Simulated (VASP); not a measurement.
**BN: geometry relaxation (part 2 of 2)**

BN (4 atoms in the cell); Kohn-Sham DFT of a periodic cell, LDA, VASP PAW LDA potentials, recommended, no spin polarisation (VASP 6.6.1); cutoff 350 eV, 9×9×4 k-mesh, Gaussian smearing of 0.02 eV. The structure derives from an entry of the Crystallography Open Database.

Geometry of the input (Å; fractional positions):
```
2.4753  -0.0000  0.0000
-1.2377  2.1437  -0.0000
0.0000  -0.0000  5.9324
B  0.3333  0.6667  0.2500
B  0.6667  0.3333  0.7500
N  0.3333  0.6667  0.7500
N  0.6667  0.3333  0.2500
```

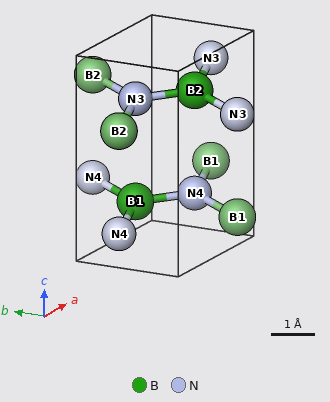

The geometry at step 3, counting from 0 (ball-and-stick view of the cell of the calculation, seen at an oblique angle; neighbours outside the cell are drawn fainter; atoms are numbered from 1 in the order of the input).

Parts of OUTCAR, continued
```
  FORCE on cell =-STRESS in cart. coord.  units (eV):
  Direction    XX          YY          ZZ          XY          YZ          ZX
  --------------------------------------------------------------------------------------
  -------------------------------------------------------------------------------------
  Total       -0.7238935     -0.7238935     -1.8738773      0.0000000      0.0000000      0.0000000
  in kB      -36.8430668    -36.8430666    -95.3723053      0.0000000      0.0000000      0.0000000
  external PRESSURE =     -56.3528129 kB  Pullay stress =       0.0000000 kB

 VOLUME and BASIS-vectors are now :
 -----------------------------------------------------------------------------
  energy-cutoff  :      350.00
  volume of cell :       31.48
      direct lattice vectors                 reciprocal lattice vectors
     2.475336656  0.000000000  0.000000000     0.403985453  0.233241111  0.000000000
    -1.237668328  2.143704422  0.000000000     0.000000000  0.466482221  0.000000000
     0.000000000  0.000000000  5.932398036     0.000000000  0.000000000  0.168565898

 POSITION                                       TOTAL-FORCE (eV/Angst)
 -----------------------------------------------------------------------------------
     -0.00000      1.42914      1.48310         0.000000      0.000000      0.000000
      1.23767      0.71457      4.44930        -0.000000      0.000000      0.000000
     -0.00000      1.42914      4.44930        -0.000000      0.000000      0.000000
      1.23767      0.71457      1.48310         0.000000     -0.000000      0.000000
 -----------------------------------------------------------------------------------
    total drift:                               -0.000002      0.000001      0.000000

  FREE ENERGIE OF THE ION-ELECTRON SYSTEM (eV)
  ---------------------------------------------------
  free  energy   TOTEN  =       -38.5100574249 eV

  energy  without entropy=      -38.5100574249  energy(sigma->0) =      -38.51005742

--------------------------------------- Ionic step        2  -------------------------------------------

 number of electron      16.0000003 magnetization

------------------------ aborting loop because EDIFF is reached ----------------------------------------

  FORCE on cell =-STRESS in cart. coord.  units (eV):
  Direction    XX          YY          ZZ          XY          YZ          ZX
  --------------------------------------------------------------------------------------
  -------------------------------------------------------------------------------------
  Total        1.8932742      1.8932742     -0.9172059     -0.0000000      0.0000000     -0.0000000
  in kB      100.3318997    100.3318993    -48.6062787     -0.0000000      0.0000000     -0.0000000
  external PRESSURE =      50.6858401 kB  Pullay stress =       0.0000000 kB

 VOLUME and BASIS-vectors are now :
 -----------------------------------------------------------------------------
  energy-cutoff  :      350.00
  volume of cell :       30.23
      direct lattice vectors                 reciprocal lattice vectors
     2.453725394  0.000000000  0.000000000     0.407543567  0.235295389  0.000000000
    -1.226862697  2.124988520  0.000000000    -0.000000000  0.470590777 -0.000000000
    -0.000000000  0.000000000  5.798324630     0.000000000 -0.000000000  0.172463610

 POSITION                                       TOTAL-FORCE (eV/Angst)
 -----------------------------------------------------------------------------------
     -0.00000      1.41666      1.44958         0.000000      0.000000      0.000000
      1.22686      0.70833      4.34874        -0.000000      0.000000      0.000000
     -0.00000      1.41666      4.34874         0.000000     -0.000000      0.000000
      1.22686      0.70833      1.44958        -0.000000      0.000000     -0.000000
 -----------------------------------------------------------------------------------
    total drift:                               -0.000002      0.000001      0.000000

  FREE ENERGIE OF THE ION-ELECTRON SYSTEM (eV)
  ---------------------------------------------------
  free  energy   TOTEN  =       -38.5316994242 eV

  energy  without entropy=      -38.5316994242  energy(sigma->0) =      -38.53169942

--------------------------------------- Ionic step        3  -------------------------------------------

 number of electron      16.0000003 magnetization

------------------------ aborting loop because EDIFF is reached ----------------------------------------

  FORCE on cell =-STRESS in cart. coord.  units (eV):
  Direction    XX          YY          ZZ          XY          YZ          ZX
  --------------------------------------------------------------------------------------
  -------------------------------------------------------------------------------------
  Total        1.4180114      1.4180114     -1.0873051     -0.0000000     -0.0000000      0.0000000
  in kB       74.6005304     74.6005301    -57.2023168     -0.0000000     -0.0000000      0.0000000
  external PRESSURE =      30.6662479 kB  Pullay stress =       0.0000000 kB

 VOLUME and BASIS-vectors are now :
 -----------------------------------------------------------------------------
  energy-cutoff  :      350.00
  volume of cell :       30.45
      direct lattice vectors                 reciprocal lattice vectors
     2.457595266  0.000000000  0.000000000     0.406901826  0.234924879  0.000000000
    -1.228797633  2.128339928  0.000000000    -0.000000000  0.469849758 -0.000000000
    -0.000000000  0.000000000  5.822332802     0.000000000 -0.000000000  0.171752463

 POSITION                                       TOTAL-FORCE (eV/Angst)
 -----------------------------------------------------------------------------------
     -0.00000      1.41889      1.45558        -0.000000      0.000000      0.000000
      1.22880      0.70945      4.36675         0.000000     -0.000000      0.000000
     -0.00000      1.41889      4.36675        -0.000000     -0.000000      0.000000
      1.22880      0.70945      1.45558         0.000000      0.000000      0.000000
 -----------------------------------------------------------------------------------
    total drift:                               -0.000002      0.000001      0.000000

  FREE ENERGIE OF THE ION-ELECTRON SYSTEM (eV)
  ---------------------------------------------------
  free  energy   TOTEN  =       -38.5327790935 eV

  energy  without entropy=      -38.5327790935  energy(sigma->0) =      -38.53277909

--------------------------------------- Ionic step        4  -------------------------------------------

 number of electron      16.0000000 magnetization

------------------------ aborting loop because EDIFF is reached ----------------------------------------

  FORCE on cell =-STRESS in cart. coord.  units (eV):
  Direction    XX          YY          ZZ          XY          YZ          ZX
  --------------------------------------------------------------------------------------
  -------------------------------------------------------------------------------------
  Total        0.7399990      0.7399990     -0.5726032     -0.0000000      0.0000000     -0.0000000
  in kB       39.3180945     39.3180944    -30.4239138     -0.0000000      0.0000000     -0.0000000
  external PRESSURE =      16.0707583 kB  Pullay stress =       0.0000000 kB

 VOLUME and BASIS-vectors are now :
 -----------------------------------------------------------------------------
  energy-cutoff  :      350.00
  volume of cell :       30.15
      direct lattice vectors                 reciprocal lattice vectors
     2.464487303  0.000000000  0.000000000     0.405763908  0.234267902  0.000000000
    -1.232243651  2.134308607  0.000000000    -0.000000000  0.468535804  0.000000000
    -0.000000000 -0.000000000  5.732782391    -0.000000000 -0.000000000  0.174435367

 POSITION                                       TOTAL-FORCE (eV/Angst)
 -----------------------------------------------------------------------------------
     -0.00000      1.42287      1.43320         0.000000      0.000000      0.000000
      1.23224      0.71144      4.29959         0.000000     -0.000000     -0.000000
     -0.00000      1.42287      4.29959        -0.000000      0.000000      0.000000
      1.23224      0.71144      1.43320         0.000000     -0.000000     -0.000000
 -----------------------------------------------------------------------------------
    total drift:                               -0.000002      0.000001      0.000000

  FREE ENERGIE OF THE ION-ELECTRON SYSTEM (eV)
  ---------------------------------------------------
  free  energy   TOTEN  =       -38.5516663510 eV

  energy  without entropy=      -38.5516663510  energy(sigma->0) =      -38.55166635

--------------------------------------- Ionic step        5  -------------------------------------------

 number of electron      15.9999995 magnetization

------------------------ aborting loop because EDIFF is reached ----------------------------------------

  FORCE on cell =-STRESS in cart. coord.  units (eV):
  Direction    XX          YY          ZZ          XY          YZ          ZX
  --------------------------------------------------------------------------------------
  -------------------------------------------------------------------------------------
  Total        0.0583355      0.0583355     -0.0466174     -0.0000000      0.0000000      0.0000000
  in kB        3.1321466      3.1321466     -2.5029795     -0.0000000      0.0000000      0.0000000
  external PRESSURE =       1.2537712 kB  Pullay stress =       0.0000000 kB

 VOLUME and BASIS-vectors are now :
 -----------------------------------------------------------------------------
  energy-cutoff  :      350.00
  volume of cell :       29.84
      direct lattice vectors                 reciprocal lattice vectors
     2.471588868  0.000000000  0.000000000     0.404598035  0.233594785  0.000000000
    -1.235794434  2.140458742  0.000000000    -0.000000000  0.467189570  0.000000000
    -0.000000000 -0.000000000  5.640509516    -0.000000000 -0.000000000  0.177288948

 POSITION                                       TOTAL-FORCE (eV/Angst)
 -----------------------------------------------------------------------------------
     -0.00000      1.42697      1.41013         0.000000      0.000000      0.000000
      1.23579      0.71349      4.23038        -0.000000     -0.000000     -0.000000
     -0.00000      1.42697      4.23038         0.000000      0.000000      0.000000
      1.23579      0.71349      1.41013        -0.000000     -0.000000     -0.000000
 -----------------------------------------------------------------------------------
    total drift:                               -0.000002      0.000001      0.000000

  FREE ENERGIE OF THE ION-ELECTRON SYSTEM (eV)
  ---------------------------------------------------
  free  energy   TOTEN  =       -38.5589761873 eV

  energy  without entropy=      -38.5589761873  energy(sigma->0) =      -38.55897619

--------------------------------------- Ionic step        6  -------------------------------------------

 number of electron      15.9999994 magnetization

 Free energy of the ion-electron system (eV)
  ---------------------------------------------------
  ext. energy  EPLUGINS =         0.00000000
  ---------------------------------------------------
  free energy    TOTEN  =       -38.55902570 eV

  energy without entropy =      -38.55902570  energy(sigma->0) =      -38.55902570

 E-fermi :   4.1286     XC(G=0): -11.6245

 val. band max:        3.9764299906   @ k =   0.3333   0.2222   0.0000
 cond. band min:       7.9985382715   @ k =   0.4444   0.1111   0.2500
 fundamental gap:      4.0221082809
 Fermi energy:         4.1286029743

 k-point     1 :       0.0000    0.0000    0.0000
  band No.  band energies     occupation
      1     -14.3329      2.00000
      2     -13.3775      2.00000
      3      -3.6256      2.00000
      4       0.8363      2.00000
      5       2.4909      2.00000
      6       2.4909      2.00000
      7       2.6575      2.00000
      8       2.6575      2.00000
      9      10.4013      0.00000
     10      15.4406      0.00000
     11      15.4406      0.00000
     12      15.8511      0.00000

 k-point     2 :       0.1111    0.0000    0.0000
  band No.  band energies     occupation
      1     -14.0784      2.00000
      2     -13.1451      2.00000
      3      -3.2769      2.00000
      4       1.1271      2.00000
      5       1.5233      2.00000
      6       1.7142      2.00000
      7       2.0199      2.00000
      8       2.2111      2.00000
      9      10.8229      0.00000
     10      15.1867      0.00000
     11      15.6273      0.00000
     12      15.8228      0.00000

 k-point     3 :       0.2222    0.0000    0.0000
  band No.  band energies     occupation
      1     -13.3365      2.00000
      2     -12.4754      2.00000
      3      -2.2553      2.00000
      4      -0.7345      2.00000
      5      -0.4608      2.00000
      6       1.0294      2.00000
      7       1.2481      2.00000
      8       1.9429      2.00000
      9      11.8076      0.00000
     10      13.4022      0.00000
     11      14.4052      0.00000
     12      14.6356      0.00000

 k-point     4 :       0.3333    0.0000    0.0000
  band No.  band energies     occupation
      1     -12.2023      2.00000
      2     -11.4892      2.00000
      3      -3.2208      2.00000
      4      -2.8786      2.00000
      5      -0.6519      2.00000
      6       0.1138      2.00000
      7       0.3588      2.00000
      8       3.0692      2.00000
      9      10.3260      0.00000
     10      12.5232      0.00000
     11      12.9975      0.00000
     12      14.1655      0.00000

 k-point     5 :       0.4444    0.0000    0.0000
  band No.  band energies     occupation
      1     -11.0207      2.00000
      2     -10.6311      2.00000
      3      -4.9852      2.00000
      4      -4.7287      2.00000
      5      -0.3971      2.00000
      6      -0.1387      2.00000
      7       1.1486      2.00000
      8       3.7478      2.00000
      9       8.1675      0.00000
     10      10.8143      0.00000
     11      13.8689      0.00000
     12      13.9229      0.00000

 [... the levels of 18 k-points are left out ...]

 k-point    24 :       0.3333    0.3333    0.2500
  band No.  band energies     occupation
      1     -10.0020      2.00000
      2     -10.0020      2.00000
      3      -4.5375      2.00000
      4      -4.1584      2.00000
      5      -3.2830      2.00000
      6      -3.2830      2.00000
      7       3.5788      2.00000
      8       3.5788      2.00000
      9       8.8019      0.00000
     10       8.8019      0.00000
     11      14.2789      0.00000
     12      17.2722      0.00000

 [... further k-points ...]

------------------------ aborting loop because EDIFF is reached ----------------------------------------

  FORCE on cell =-STRESS in cart. coord.  units (eV):
  Direction    XX          YY          ZZ          XY          YZ          ZX
  --------------------------------------------------------------------------------------
  -------------------------------------------------------------------------------------
  Total       -0.0008131     -0.0008131     -0.0010753      0.0000000      0.0000000      0.0000000
  in kB       -0.0436976     -0.0436976     -0.0577864      0.0000000      0.0000000      0.0000000
  external PRESSURE =      -0.0483939 kB  Pullay stress =       0.0000000 kB

 VOLUME and BASIS-vectors are now :
 -----------------------------------------------------------------------------
  energy-cutoff  :      350.00
  volume of cell :       29.81
      direct lattice vectors                 reciprocal lattice vectors
     2.472211317  0.000000000  0.000000000     0.404496166  0.233535971  0.000000000
    -1.236105659  2.140997800  0.000000000    -0.000000000  0.467071942  0.000000000
    -0.000000000 -0.000000000  5.632421830    -0.000000000 -0.000000000  0.177543520

 POSITION                                       TOTAL-FORCE (eV/Angst)
 -----------------------------------------------------------------------------------
     -0.00000      1.42733      1.40811        -0.000000     -0.000000      0.000000
      1.23611      0.71367      4.22432        -0.000000      0.000000     -0.000000
     -0.00000      1.42733      4.22432         0.000000      0.000000      0.000000
      1.23611      0.71367      1.40811        -0.000000     -0.000000     -0.000000
 -----------------------------------------------------------------------------------
    total drift:                               -0.000002      0.000001      0.000000

  FREE ENERGIE OF THE ION-ELECTRON SYSTEM (eV)
  ---------------------------------------------------
  free  energy   TOTEN  =       -38.5590257014 eV

  energy  without entropy=      -38.5590257014  energy(sigma->0) =      -38.55902570

 reached required accuracy - stopping structural energy minimisation
```

CONTCAR
```
BN
   1.00000000000000
     2.4722113172587687    0.0000000000000872    0.0000000000000000
    -1.2361056586792456    2.1409977996343641    0.0000000000000000
    -0.0000000000000000   -0.0000000000000000    5.6324218299028113
  B               N
     2     2
Direct
     0.3333333300000021    0.6666666699999979    0.2500000000000000
     0.6666666699999979    0.3333333300000021    0.7500000000000000
     0.3333333300000021    0.6666666699999979    0.7500000000000000
     0.6666666699999979    0.3333333300000021    0.2500000000000000

  0.00000000E+00  0.00000000E+00  0.00000000E+00
  0.00000000E+00  0.00000000E+00  0.00000000E+00
  0.00000000E+00  0.00000000E+00  0.00000000E+00
  0.00000000E+00  0.00000000E+00  0.00000000E+00
```

Trajectory as extended XYZ (Å, eV, eV/Å), 6 frames, from step=0 to step=5
```
4
Lattice="2.4753 0.0000 0.0000 -1.2377 2.1437 0.0000 0.0000 0.0000 5.9324" Properties=species:S:1:pos:R:3:forces:R:3 step=0 energy=-38.51006
B     0.0000    1.4291    1.4831    0.0000   0.0000   0.0000
B     1.2377    0.7146    4.4493    0.0000   0.0000   0.0000
N     0.0000    1.4291    4.4493    0.0000   0.0000   0.0000
N     1.2377    0.7146    1.4831    0.0000   0.0000   0.0000
4
Lattice="2.4537 0.0000 0.0000 -1.2269 2.1250 0.0000 -0.0000 0.0000 5.7983" Properties=species:S:1:pos:R:3:forces:R:3 step=1 energy=-38.53170
B     0.0000    1.4167    1.4496    0.0000   0.0000   0.0000
B     1.2269    0.7083    4.3487    0.0000   0.0000   0.0000
N     0.0000    1.4167    4.3487    0.0000   0.0000   0.0000
N     1.2269    0.7083    1.4496    0.0000   0.0000   0.0000
4
Lattice="2.4576 0.0000 0.0000 -1.2288 2.1283 0.0000 -0.0000 0.0000 5.8223" Properties=species:S:1:pos:R:3:forces:R:3 step=2 energy=-38.53278
B     0.0000    1.4189    1.4556    0.0000   0.0000   0.0000
B     1.2288    0.7094    4.3667    0.0000   0.0000   0.0000
N     0.0000    1.4189    4.3667    0.0000   0.0000   0.0000
N     1.2288    0.7094    1.4556    0.0000   0.0000   0.0000
4
Lattice="2.4645 0.0000 0.0000 -1.2322 2.1343 0.0000 -0.0000 -0.0000 5.7328" Properties=species:S:1:pos:R:3:forces:R:3 step=3 energy=-38.55167
B     0.0000    1.4229    1.4332    0.0000   0.0000   0.0000
B     1.2322    0.7114    4.2996    0.0000   0.0000   0.0000
N     0.0000    1.4229    4.2996    0.0000   0.0000   0.0000
N     1.2322    0.7114    1.4332    0.0000   0.0000   0.0000
4
Lattice="2.4716 0.0000 0.0000 -1.2358 2.1405 0.0000 -0.0000 -0.0000 5.6405" Properties=species:S:1:pos:R:3:forces:R:3 step=4 energy=-38.55898
B     0.0000    1.4270    1.4101    0.0000   0.0000   0.0000
B     1.2358    0.7135    4.2304    0.0000   0.0000   0.0000
N     0.0000    1.4270    4.2304    0.0000   0.0000   0.0000
N     1.2358    0.7135    1.4101    0.0000   0.0000   0.0000
4
Lattice="2.4722 0.0000 0.0000 -1.2361 2.1410 0.0000 -0.0000 -0.0000 5.6324" Properties=species:S:1:pos:R:3:forces:R:3 step=5 energy=-38.55903
B     0.0000    1.4273    1.4081    0.0000   0.0000   0.0000
B     1.2361    0.7137    4.2243    0.0000   0.0000   0.0000
N     0.0000    1.4273    4.2243    0.0000   0.0000   0.0000
N     1.2361    0.7137    1.4081    0.0000   0.0000   0.0000
```

Run time: the LDA cell relaxation behind this (4 atoms in its input) took 7.9 s on 4 MPI ranks of Intel Xeon Platinum 8375C (Ice Lake). The command was `mpirun -np 4 vasp_std > vasp.out`. The host was shared, so the time is rough.

Follow-up:

There is a fault in the input of the VASP run above. ENCUT = 350 eV lies below the default cutoff (ENMAX) of the N potential. An incomplete basis shows most in the stress, where it acts as a false pressure (Pulay stress), and so also in a relaxed cell. The usual choice for stresses is about 1.3 times the largest ENMAX.

The run was repeated with this line in the INCAR, all else as before:

```
ENCUT = 520
```

|  | first run | second run |
| --- | --- | --- |
| relaxed volume per atom (Å³) | 7.45 | 8.52 |
| relaxed length of the first cell vector (Å) | 2.472 | 2.491 |
| relaxed length of the third cell vector (Å) | 5.632 | 6.348 |
| gap on the k mesh (eV) | 4.02 | 4.19 |

With the change the relaxed volume per atom grows by 1.07 Å³ (14 %) and the gap rises by 0.17 eV. As far as this setting goes, the second run's values are the better ones. But the second run ends far from its input cell, whose plane waves it kept, so it should be relaxed again from there. The other settings and the input cell are as before, and weren't tested. The table's cell vectors are those of the input file, which needn't be the axes named or drawn above.

Both runs used VASP 6.6.1, the later one in a build with local bug fixes that don't change this comparison. The second took 28 s on one core of an Intel Xeon 6975P-C, on a shared host.
